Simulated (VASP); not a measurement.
## Geometry relaxation, with input and output: BN (part 3 of 3)

The same run, continued: BN (P6₃/mmc, 4 atoms in the cell); Kohn-Sham DFT of a periodic cell, LDA, VASP PAW LDA potentials, recommended, no spin polarisation (VASP 6.6.1); cutoff 350 eV, 9×9×4 k-mesh, Gaussian smearing of 0.02 eV. The structure derives from an entry of the Crystallography Open Database.

Geometry of the input (Å; fractional positions):
```
2.4982  0.0000  0.0000
-1.2491  2.1635  0.0000
0.0000  0.0000  6.6357
B  0.3333  0.6667  0.2500
B  0.6667  0.3333  0.7500
N  0.3333  0.6667  0.7500
N  0.6667  0.3333  0.2500
```

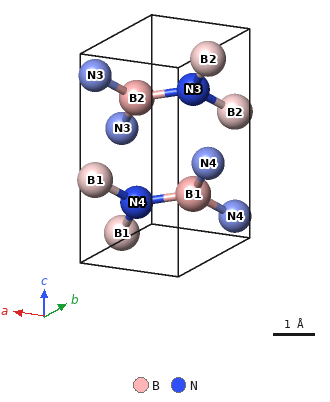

The geometry at step 4, counting from 0 (ball-and-stick view of the cell of the calculation, seen at an oblique angle; neighbours outside the cell are drawn fainter; atoms are numbered from 1 in the order of the input).

Parts of OUTCAR, continued:
```
  FORCE on cell =-STRESS in cart. coord.  units (eV):
  Direction    XX          YY          ZZ          XY          YZ          ZX
  --------------------------------------------------------------------------------------
  -------------------------------------------------------------------------------------
  Total       -0.1079122     -0.1079122     -0.4996880      0.0000000     -0.0000000      0.0000000
  in kB       -5.3722794     -5.3722793    -24.8763626      0.0000000     -0.0000000      0.0000000
  external PRESSURE =     -11.8736404 kB  Pullay stress =       0.0000000 kB

 VOLUME and BASIS-vectors are now :
 -----------------------------------------------------------------------------
  energy-cutoff  :      350.00
  volume of cell :       32.18
      direct lattice vectors                 reciprocal lattice vectors
     2.475348459 -0.000000000 -0.000000000     0.403983527  0.233239998 -0.000000000
    -1.237674229  2.143714644  0.000000000    -0.000000000  0.466479997 -0.000000000
     0.000000000  0.000000000  6.064839978     0.000000000 -0.000000000  0.164884812

 POSITION                                       TOTAL-FORCE (eV/Angst)
 -----------------------------------------------------------------------------------
     -0.00000      1.42914      1.51621         0.000000      0.000000      0.000000
      1.23767      0.71457      4.54863        -0.000000     -0.000000      0.000000
     -0.00000      1.42914      4.54863        -0.000000      0.000000      0.000000
      1.23767      0.71457      1.51621         0.000000     -0.000000      0.000000
 -----------------------------------------------------------------------------------
    total drift:                               -0.000002      0.000001      0.000000

  FREE ENERGIE OF THE ION-ELECTRON SYSTEM (eV)
  ---------------------------------------------------
  free  energy   TOTEN  =       -38.7339837589 eV

  energy  without entropy=      -38.7339837589  energy(sigma->0) =      -38.73398376

--------------------------------------- Ionic step        6  -------------------------------------------

 number of electron      15.9999998 magnetization

------------------------ aborting loop because EDIFF is reached ----------------------------------------

  FORCE on cell =-STRESS in cart. coord.  units (eV):
  Direction    XX          YY          ZZ          XY          YZ          ZX
  --------------------------------------------------------------------------------------
  -------------------------------------------------------------------------------------
  Total       -0.3715607     -0.3715607     -0.0511966      0.0000000      0.0000000      0.0000000
  in kB      -18.8301882    -18.8301882     -2.5945748      0.0000000      0.0000000      0.0000000
  external PRESSURE =     -13.4183171 kB  Pullay stress =       0.0000000 kB

 VOLUME and BASIS-vectors are now :
 -----------------------------------------------------------------------------
  energy-cutoff  :      350.00
  volume of cell :       31.61
      direct lattice vectors                 reciprocal lattice vectors
     2.478635455 -0.000000000 -0.000000000     0.403447791  0.232930691 -0.000000000
    -1.239317728  2.146561266  0.000000000    -0.000000000  0.465861383 -0.000000000
     0.000000000  0.000000000  5.941959833     0.000000000 -0.000000000  0.168294642

 POSITION                                       TOTAL-FORCE (eV/Angst)
 -----------------------------------------------------------------------------------
     -0.00000      1.43104      1.48549         0.000000     -0.000000      0.000000
      1.23932      0.71552      4.45647         0.000000     -0.000000      0.000000
     -0.00000      1.43104      4.45647         0.000000     -0.000000      0.000000
      1.23932      0.71552      1.48549        -0.000000      0.000000      0.000000
 -----------------------------------------------------------------------------------
    total drift:                               -0.000002      0.000001      0.000000

  FREE ENERGIE OF THE ION-ELECTRON SYSTEM (eV)
  ---------------------------------------------------
  free  energy   TOTEN  =       -38.7389479109 eV

  energy  without entropy=      -38.7389479109  energy(sigma->0) =      -38.73894791

--------------------------------------- Ionic step        7  -------------------------------------------

 number of electron      15.9999998 magnetization

------------------------ aborting loop because EDIFF is reached ----------------------------------------

  FORCE on cell =-STRESS in cart. coord.  units (eV):
  Direction    XX          YY          ZZ          XY          YZ          ZX
  --------------------------------------------------------------------------------------
  -------------------------------------------------------------------------------------
  Total        1.0518018      1.0518018      0.1364291      0.0000000     -0.0000000      0.0000000
  in kB       54.1826442     54.1826440      7.0280250      0.0000000     -0.0000000      0.0000000
  external PRESSURE =      38.4644377 kB  Pullay stress =       0.0000000 kB

 VOLUME and BASIS-vectors are now :
 -----------------------------------------------------------------------------
  energy-cutoff  :      350.00
  volume of cell :       31.10
      direct lattice vectors                 reciprocal lattice vectors
     2.466040620 -0.000000000 -0.000000000     0.405508324  0.234120341 -0.000000000
    -1.233020310  2.135653819  0.000000000     0.000000000  0.468240682 -0.000000000
     0.000000000  0.000000000  5.905452833     0.000000000 -0.000000000  0.169335024

 POSITION                                       TOTAL-FORCE (eV/Angst)
 -----------------------------------------------------------------------------------
     -0.00000      1.42377      1.47636        -0.000000     -0.000000      0.000000
      1.23302      0.71188      4.42909         0.000000      0.000000      0.000000
     -0.00000      1.42377      4.42909         0.000000     -0.000000      0.000000
      1.23302      0.71188      1.47636        -0.000000      0.000000      0.000000
 -----------------------------------------------------------------------------------
    total drift:                               -0.000002      0.000001      0.000000

  FREE ENERGIE OF THE ION-ELECTRON SYSTEM (eV)
  ---------------------------------------------------
  free  energy   TOTEN  =       -38.7352334602 eV

  energy  without entropy=      -38.7352334602  energy(sigma->0) =      -38.73523346

--------------------------------------- Ionic step        8  -------------------------------------------

 number of electron      15.9999998 magnetization

 Free energy of the ion-electron system (eV)
  ---------------------------------------------------
  ext. energy  EPLUGINS =         0.00000000
  ---------------------------------------------------
  free energy    TOTEN  =       -38.73948494 eV

  energy without entropy =      -38.73948494  energy(sigma->0) =      -38.73948494

 E-fermi :   3.5265     XC(G=0): -11.2969

 val. band max:        3.3782284393   @ k =   0.3333   0.2222   0.0000
 cond. band min:       7.4956285866   @ k =   0.4444   0.1111   0.2500
 fundamental gap:      4.1174001472
 Fermi energy:         3.5265346649

 k-point     1 :       0.0000    0.0000    0.0000
  band No.  band energies     occupation
      1     -14.6891      2.00000
      2     -13.9999      2.00000
      3      -3.7983      2.00000
      4      -0.1867      2.00000
      5       1.9906      2.00000
      6       1.9906      2.00000
      7       2.0923      2.00000
      8       2.0923      2.00000
      9       9.2362      0.00000
     10      14.8825      0.00000
     11      14.9497      0.00000
     12      14.9497      0.00000

 k-point     2 :       0.1111   -0.0000    0.0000
  band No.  band energies     occupation
      1     -14.4370      2.00000
      2     -13.7657      2.00000
      3      -3.4508      2.00000
      4       0.1110      2.00000
      5       1.0296      2.00000
      6       1.1449      2.00000
      7       1.5274      2.00000
      8       1.6484      2.00000
      9       9.6590      0.00000
     10      14.5389      0.00000
     11      14.7117      0.00000
     12      15.1860      0.00000

 k-point     3 :       0.2222   -0.0000    0.0000
  band No.  band energies     occupation
      1     -13.7060      2.00000
      2     -13.0889      2.00000
      3      -2.4359      2.00000
      4      -1.2097      2.00000
      5      -1.0371      2.00000
      6       0.5391      2.00000
      7       0.6870      2.00000
      8       0.9532      2.00000
      9      10.6866      0.00000
     10      12.9444      0.00000
     11      13.5061      0.00000
     12      14.1815      0.00000

 k-point     4 :       0.3333    0.0000    0.0000
  band No.  band energies     occupation
      1     -12.5924      2.00000
      2     -12.0848      2.00000
      3      -3.6771      2.00000
      4      -3.4508      2.00000
      5      -0.8459      2.00000
      6      -0.3652      2.00000
      7      -0.2010      2.00000
      8       2.1616      2.00000
      9       9.9373      0.00000
     10      11.6057      0.00000
     11      12.0242      0.00000
     12      13.7283      0.00000

 k-point     5 :       0.4444   -0.0000    0.0000
  band No.  band energies     occupation
      1     -11.4558      2.00000
      2     -11.1810      2.00000
      3      -5.4565      2.00000
      4      -5.2775      2.00000
      5      -0.8745      2.00000
      6      -0.7009      2.00000
      7       0.9185      2.00000
      8       3.0455      2.00000
      9       7.6516      0.00000
     10       9.8609      0.00000
     11      13.1210      0.00000
     12      13.4808      0.00000

 [... the levels of 18 k-points are left out ...]

 k-point    24 :       0.3333    0.3333    0.2500
  band No.  band energies     occupation
      1     -10.5007      2.00000
      2     -10.5007      2.00000
      3      -4.9766      2.00000
      4      -4.7121      2.00000
      5      -3.7913      2.00000
      6      -3.7913      2.00000
      7       3.1393      2.00000
      8       3.1393      2.00000
      9       8.1361      0.00000
     10       8.1361      0.00000
     11      13.8386      0.00000
     12      16.5587      0.00000

 [... further k-points ...]

------------------------ aborting loop because EDIFF is reached ----------------------------------------

  FORCE on cell =-STRESS in cart. coord.  units (eV):
  Direction    XX          YY          ZZ          XY          YZ          ZX
  --------------------------------------------------------------------------------------
  -------------------------------------------------------------------------------------
  Total       -0.0020171     -0.0020171     -0.0018725      0.0000000      0.0000000      0.0000000
  in kB       -0.1026635     -0.1026635     -0.0953024      0.0000000      0.0000000      0.0000000
  external PRESSURE =      -0.1002098 kB  Pullay stress =       0.0000000 kB

 VOLUME and BASIS-vectors are now :
 -----------------------------------------------------------------------------
  energy-cutoff  :      350.00
  volume of cell :       31.48
      direct lattice vectors                 reciprocal lattice vectors
     2.475336656 -0.000000000 -0.000000000     0.403985453  0.233241110 -0.000000000
    -1.237668328  2.143704422  0.000000000     0.000000000  0.466482221 -0.000000000
     0.000000000  0.000000000  5.932398035     0.000000000 -0.000000000  0.168565898

 POSITION                                       TOTAL-FORCE (eV/Angst)
 -----------------------------------------------------------------------------------
     -0.00000      1.42914      1.48310         0.000000      0.000000      0.000000
      1.23767      0.71457      4.44930        -0.000000      0.000000      0.000000
     -0.00000      1.42914      4.44930        -0.000000      0.000000      0.000000
      1.23767      0.71457      1.48310         0.000000     -0.000000      0.000000
 -----------------------------------------------------------------------------------
    total drift:                               -0.000002      0.000001      0.000000

  FREE ENERGIE OF THE ION-ELECTRON SYSTEM (eV)
  ---------------------------------------------------
  free  energy   TOTEN  =       -38.7394849414 eV

  energy  without entropy=      -38.7394849414  energy(sigma->0) =      -38.73948494

 reached required accuracy - stopping structural energy minimisation
```

CONTCAR:
```
BN
   1.00000000000000
     2.4753366557256880   -0.0000000000000000   -0.0000000000000000
    -1.2376683278628440    2.1437044221662847    0.0000000000000000
     0.0000000000000000    0.0000000000000000    5.9323980345337475
  B               N
     2     2
Direct
     0.3333333300000021    0.6666666699999979    0.2500000000000000
     0.6666666699999979    0.3333333300000021    0.7500000000000000
     0.3333333300000021    0.6666666699999979    0.7500000000000000
     0.6666666699999979    0.3333333300000021    0.2500000000000000

  0.00000000E+00  0.00000000E+00  0.00000000E+00
  0.00000000E+00  0.00000000E+00  0.00000000E+00
  0.00000000E+00  0.00000000E+00  0.00000000E+00
  0.00000000E+00  0.00000000E+00  0.00000000E+00
```

Trajectory as extended XYZ (Å, eV, eV/Å), 8 frames, from step=0 to step=7:
```
4
Lattice="2.4982 0.0000 0.0000 -1.2491 2.1635 0.0000 0.0000 0.0000 6.6357" Properties=species:S:1:pos:R:3:forces:R:3 step=0 energy=-38.55965
B     0.0000    1.4424    1.6589    0.0000   0.0000   0.0000
B     1.2491    0.7212    4.9768    0.0000   0.0000   0.0000
N     0.0000    1.4424    4.9768    0.0000   0.0000   0.0000
N     1.2491    0.7212    1.6589    0.0000   0.0000   0.0000
4
Lattice="2.4053 0.0000 -0.0000 -1.2027 2.0831 0.0000 0.0000 0.0000 6.4102" Properties=species:S:1:pos:R:3:forces:R:3 step=1 energy=-38.45835
B     0.0000    1.3887    1.6026    0.0000   0.0000   0.0000
B     1.2027    0.6944    4.8077    0.0000   0.0000   0.0000
N     0.0000    1.3887    4.8077    0.0000   0.0000   0.0000
N     1.2027    0.6944    1.6026    0.0000   0.0000   0.0000
4
Lattice="2.4624 0.0000 -0.0000 -1.2312 2.1325 0.0000 0.0000 0.0000 6.5488" Properties=species:S:1:pos:R:3:forces:R:3 step=2 energy=-38.62446
B     0.0000    1.4217    1.6372    0.0000   0.0000   0.0000
B     1.2312    0.7108    4.9116    0.0000   0.0000   0.0000
N     0.0000    1.4217    4.9116    0.0000   0.0000   0.0000
N     1.2312    0.7108    1.6372    0.0000   0.0000   0.0000
4
Lattice="2.4679 -0.0000 -0.0000 -1.2340 2.1373 0.0000 0.0000 0.0000 6.3432" Properties=species:S:1:pos:R:3:forces:R:3 step=3 energy=-38.68804
B     0.0000    1.4248    1.5858    0.0000   0.0000   0.0000
B     1.2340    0.7124    4.7574    0.0000   0.0000   0.0000
N     0.0000    1.4248    4.7574    0.0000   0.0000   0.0000
N     1.2340    0.7124    1.5858    0.0000   0.0000   0.0000
4
Lattice="2.4753 -0.0000 -0.0000 -1.2377 2.1437 0.0000 0.0000 0.0000 6.0648" Properties=species:S:1:pos:R:3:forces:R:3 step=4 energy=-38.73398
B     0.0000    1.4291    1.5162    0.0000   0.0000   0.0000
B     1.2377    0.7146    4.5486    0.0000   0.0000   0.0000
N     0.0000    1.4291    4.5486    0.0000   0.0000   0.0000
N     1.2377    0.7146    1.5162    0.0000   0.0000   0.0000
4
Lattice="2.4786 -0.0000 -0.0000 -1.2393 2.1466 0.0000 0.0000 0.0000 5.9420" Properties=species:S:1:pos:R:3:forces:R:3 step=5 energy=-38.73895
B     0.0000    1.4310    1.4855    0.0000   0.0000   0.0000
B     1.2393    0.7155    4.4565    0.0000   0.0000   0.0000
N     0.0000    1.4310    4.4565    0.0000   0.0000   0.0000
N     1.2393    0.7155    1.4855    0.0000   0.0000   0.0000
4
Lattice="2.4660 -0.0000 -0.0000 -1.2330 2.1357 0.0000 0.0000 0.0000 5.9055" Properties=species:S:1:pos:R:3:forces:R:3 step=6 energy=-38.73523
B     0.0000    1.4238    1.4764    0.0000   0.0000   0.0000
B     1.2330    0.7119    4.4291    0.0000   0.0000   0.0000
N     0.0000    1.4238    4.4291    0.0000   0.0000   0.0000
N     1.2330    0.7119    1.4764    0.0000   0.0000   0.0000
4
Lattice="2.4753 -0.0000 -0.0000 -1.2377 2.1437 0.0000 0.0000 0.0000 5.9324" Properties=species:S:1:pos:R:3:forces:R:3 step=7 energy=-38.73948
B     0.0000    1.4291    1.4831    0.0000   0.0000   0.0000
B     1.2377    0.7146    4.4493    0.0000   0.0000   0.0000
N     0.0000    1.4291    4.4493    0.0000   0.0000   0.0000
N     1.2377    0.7146    1.4831    0.0000   0.0000   0.0000
```

Results in brief:

```json
{"quantity": "outcome", "value": "converged"}
{"quantity": "space group (tolerance 0.01 Å)", "value": "P6₃/mmc (194)"}
{"quantity": "electrons treated", "value": "16"}
{"quantity": "free energy", "value": "−38.7395 eV"}
{"quantity": "gap on the k-point mesh", "value": "4.12 eV"}
{"quantity": "pressure", "value": "−0.01 GPa"}
{"quantity": "final volume", "value": "31.48 Å³"}
{"quantity": "largest force (length of the vector) at the end", "value": "under 0.001 eV/Å"}
{"quantity": "final cell", "value": "a = 2.475 Å, b = 2.475 Å, c = 5.932 Å, α = 90.00°, β = 90.00°, γ = 120.00°"}
{"quantity": "wall time", "value": "20 s"}
{"quantity": "peak memory", "value": "0.12 GiB"}
```

Notes:

The volume changed by more than 5 % on the plane waves of the start, so the result carries a basis error; a second relaxation from the end is advised.

Hardware: one MPI rank of Intel Xeon Platinum 8488C (Sapphire Rapids). The host was shared with other jobs.

A second look at the settings:

There is a fault in the input of the VASP run above. ENCUT = 350 eV lies below the default cutoff (ENMAX) of the N potential. An incomplete basis shows most in the stress, where it acts as a false pressure (Pulay stress), and so also in a relaxed cell. The usual choice for stresses is about 1.3 times the largest ENMAX.

The run was repeated with this line in the INCAR, all else as before:

```
ENCUT = 520
```

|  | first run | second run |
| --- | --- | --- |
| relaxed volume per atom (Å³) | 7.87 | 8.68 |
| relaxed length of the first cell vector (Å) | 2.475 | 2.491 |
| relaxed length of the third cell vector (Å) | 5.932 | 6.461 |
| gap on the k mesh (eV) | 4.12 | 4.20 |

With the change the relaxed volume per atom grows by 0.81 Å³ (10 %) and the gap rises by 0.08 eV. As far as this setting goes, the second run's values are the better ones. The other settings and the input cell are as before, and weren't tested.

Both runs used VASP 6.6.1, the later one in a build with local bug fixes that don't change this comparison. The second took 61 s on one core of an Intel Xeon Platinum 8259CL, on a shared host.

Launch command:

```sh
cat potpaw_LDA.64/B/POTCAR potpaw_LDA.64/N/POTCAR > POTCAR
mpirun -np 1 vasp_std > vasp.out
```
